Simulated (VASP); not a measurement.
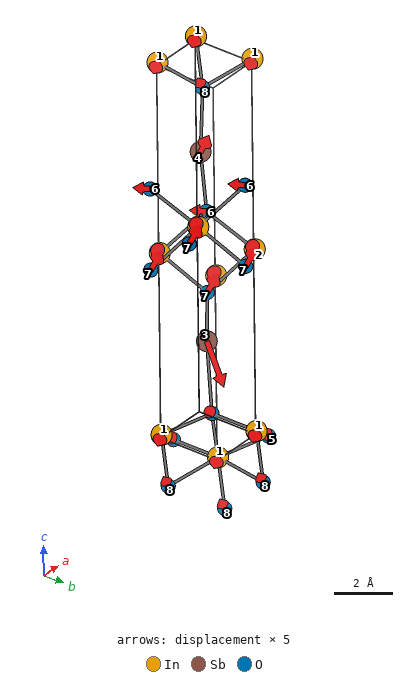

A relaxation of crystalline InSbO2 (a generated structure, set up in P1). The starting structure is drawn; red arrows show the displacements (the part carried along by the change of the cell is left out), 5 times their true length.

The picture is a ball-and-stick view of the cell of the calculation, seen from a free direction.

The run lets cell and atoms move.

Theory: Kohn-Sham DFT of a periodic cell, PBE, VASP PAW PBE potentials, recommended (VASP).

Input
```
SYSTEM = InSbO2
PREC     = Normal         ! precision mode
ENCUT    = 520            ! plane-wave cutoff, eV
EDIFF    = 1E-5           ! SCF threshold, eV
ISMEAR   = 0              ! smearing method
SIGMA    = 0.15           ! smearing width, eV
LREAL    = Auto         
LASPH    = .TRUE.         ! aspherical terms in the spheres
NELM     = 80             ! most SCF steps
ALGO     = Fast           ! electronic algorithm
ISIF     = 3              ! what is computed and relaxed
LWAVE    = .FALSE.        ! write WAVECAR
LCHARG   = .FALSE.        ! write CHGCAR
GGA      = PE             ! functional
IBRION   = 2              ! ionic algorithm
NSW      = 110            ! ionic steps
EDIFFG   = -0.03          ! ionic threshold
ISYM     = 0            
KPAR     = 4
```

Command:
```bash
cat potpaw_PBE.64/In_d/POTCAR potpaw_PBE.64/Sb/POTCAR potpaw_PBE.64/O/POTCAR > POTCAR
mpirun -np 4 vasp_std > vasp.out
```

Question: What happened in the run?

Answer: The largest move relative to the cell is that of Sb3, 0.35 Å along [0 3 −1]. Largest moves by element: Sb 0.35 Å, O 0.20 Å, In 0.16 Å. The volume changes by −1.4 %, with a 3.349 → 3.345 Å (−0.1 %), b 3.356 → 3.344 Å (−0.4 %), c 13.785 → 13.628 Å (−1.1 %), α 88.8° → 89.9°, β 91.5° → 90.0°, γ 120.1° → 120.0°. Some distances before and after: Sb3–O7 1.852 → 2.291 Å, In2–O7 2.582 → 2.239 Å, Sb3–O5 2.615 → 2.285 Å, In1–O5 1.988 → 2.231 Å. Among the angles between lasting bonds that change: O6–In2–O7 167.8° → 179.7°, O6–In2–O7 95.1° → 83.2°, O6–Sb4–O8 168.2° → 179.5°. The space group stays P1 (No. 1). Over 26 geometry steps the energy falls by 178 meV per atom. Largest force component: 6.3 eV/Å at the start, 0.016 eV/Å at the end. The pressure goes from 4.25 to −0.06 GPa.

Time and hardware: the PBE cell relaxation behind this (8 atoms in its input) took 14 min of wall time on 4 MPI ranks of AMD EPYC 7R13 (Zen 3). The host was shared with other jobs.

Follow-up:

There is a warning in the output of the VASP run above:

```
You have a (more or less) 'small supercell' and for smaller cells
it is recommended to use the reciprocal-space projection scheme!
The real-space optimization is not efficient for small cells and it
is also less accurate ...
Therefore, set LREAL=.FALSE. in the INCAR file.
```

LREAL = Auto evaluates the projectors on a real-space grid. That approximation is meant to save time in large cells, and LREAL = .FALSE. avoids its error.

So the calculation was run again with this line in the INCAR, and nothing else changed:

```
LREAL = .FALSE.
```

The warning no longer appears.

|  | first run | second run |
| --- | --- | --- |
| relaxed length of the first cell vector (Å) | 3.345 | 3.342 |
| relaxed length of the second cell vector (Å) | 3.344 | 3.343 |
| relaxed length of the third cell vector (Å) | 13.628 | 13.623 |

Here the values hardly move, which could only be known by checking. The table's cell vectors are those of the input file, which needn't be the axes named or drawn above.

Both runs used VASP 6.6.1, the later one in a build with local bug fixes. The second took 37 min on one core of an Intel Xeon Platinum 8259CL, on a shared host.
